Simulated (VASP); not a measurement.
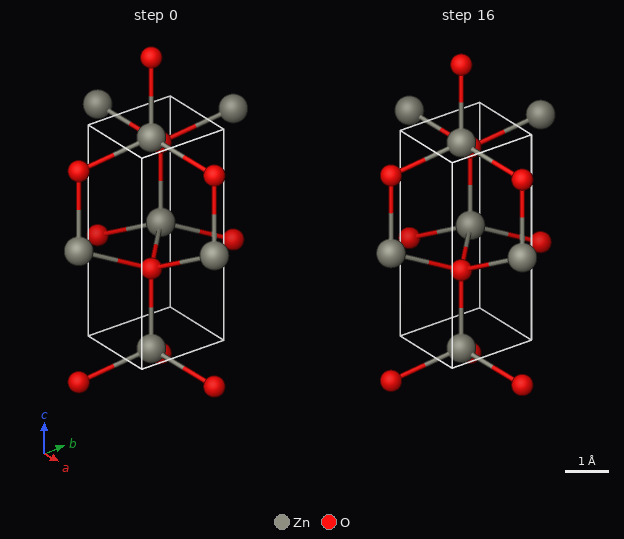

The structure of solid ZnO (set up in P6_3mc) before (left) and after (right) a relaxation, at one scale.

A ball-and-stick model of the cell of the calculation, seen slightly off an axis.

The run lets cell and atoms move.

These are results of Kohn-Sham DFT of a periodic cell, LDA, VASP PAW LDA potentials, recommended (VASP), not measurements.

Input
```
SYSTEM = ZnO
PREC = Accurate
ENCUT = 350
EDIFF = 1E-7
ISMEAR = 0
SIGMA = 0.02
LREAL = .FALSE.
LASPH = .TRUE.
NELM = 100
ALGO = Normal
ISIF = 3
LWAVE = .FALSE.
LCHARG = .FALSE.
IBRION = 2
NSW = 80
EDIFFG = -0.002
```

Command:
```bash
cat potpaw_LDA.64/Zn/POTCAR potpaw_LDA.64/O/POTCAR > POTCAR
mpirun -np 1 vasp_std > vasp.out
```

Describe what moved and what it gained.

Answer. The atoms keep their places relative to the cell (all moves are under 0.005 Å). The volume changes by −8.7 %, with a = b 3.249 → 3.146 Å (−3.2 %), c 5.206 → 5.068 Å (−2.6 %). Among the contacts that change: O–Zn 1.979 → 1.917 Å. The space group stays P6_3mc (No. 186). After 16 geometry steps the energy has fallen by 0.264 eV per cell of the calculation. The largest force component goes from 0.055 to 0.00034 eV/Å. Pressure: −19.00 GPa at the start and −0.01 GPa at the end. At step 1 the optimiser overshot: the energy rose above the start, and later steps came back. It ran on 1 thread of AMD EPYC 7R13 Processor (Zen 3), with other jobs on the host.

The LDA cell relaxation behind this (4 atoms in its input) took 86 s (wall time) on one MPI rank of AMD EPYC 7R13 (Zen 3). The machine was shared with other jobs.

A second look at the settings:

There is a fault in the input of the VASP run above. ENCUT = 350 eV lies below the default cutoff (ENMAX) of the O potential. An incomplete basis shows most in the stress, where it acts as a false pressure (Pulay stress), and so also in a relaxed cell. The usual choice for stresses is about 1.3 times the largest ENMAX.

So the calculation was run again with this line in the INCAR, and nothing else changed:

```
ENCUT = 520
```

|  | first run | second run |
| --- | --- | --- |
| relaxed volume per atom (Å³) | 10.86 | 11.42 |
| relaxed length of the first cell vector (Å) | 3.146 | 3.196 |
| relaxed length of the third cell vector (Å) | 5.068 | 5.165 |
| gap on the k mesh (eV) | 0.87 | 0.80 |

With the change the relaxed volume per atom grows by 0.56 Å³ (5.2 %) and the gap falls by 0.07 eV. As far as this setting goes, the second run's values are the better ones. The other settings and the input cell are as before, and weren't tested.

Both runs used VASP 6.6.1, the later one in a build with local bug fixes that don't change this comparison. The second took 92 s on one core of an Intel Xeon Platinum 8375C, on a shared host.
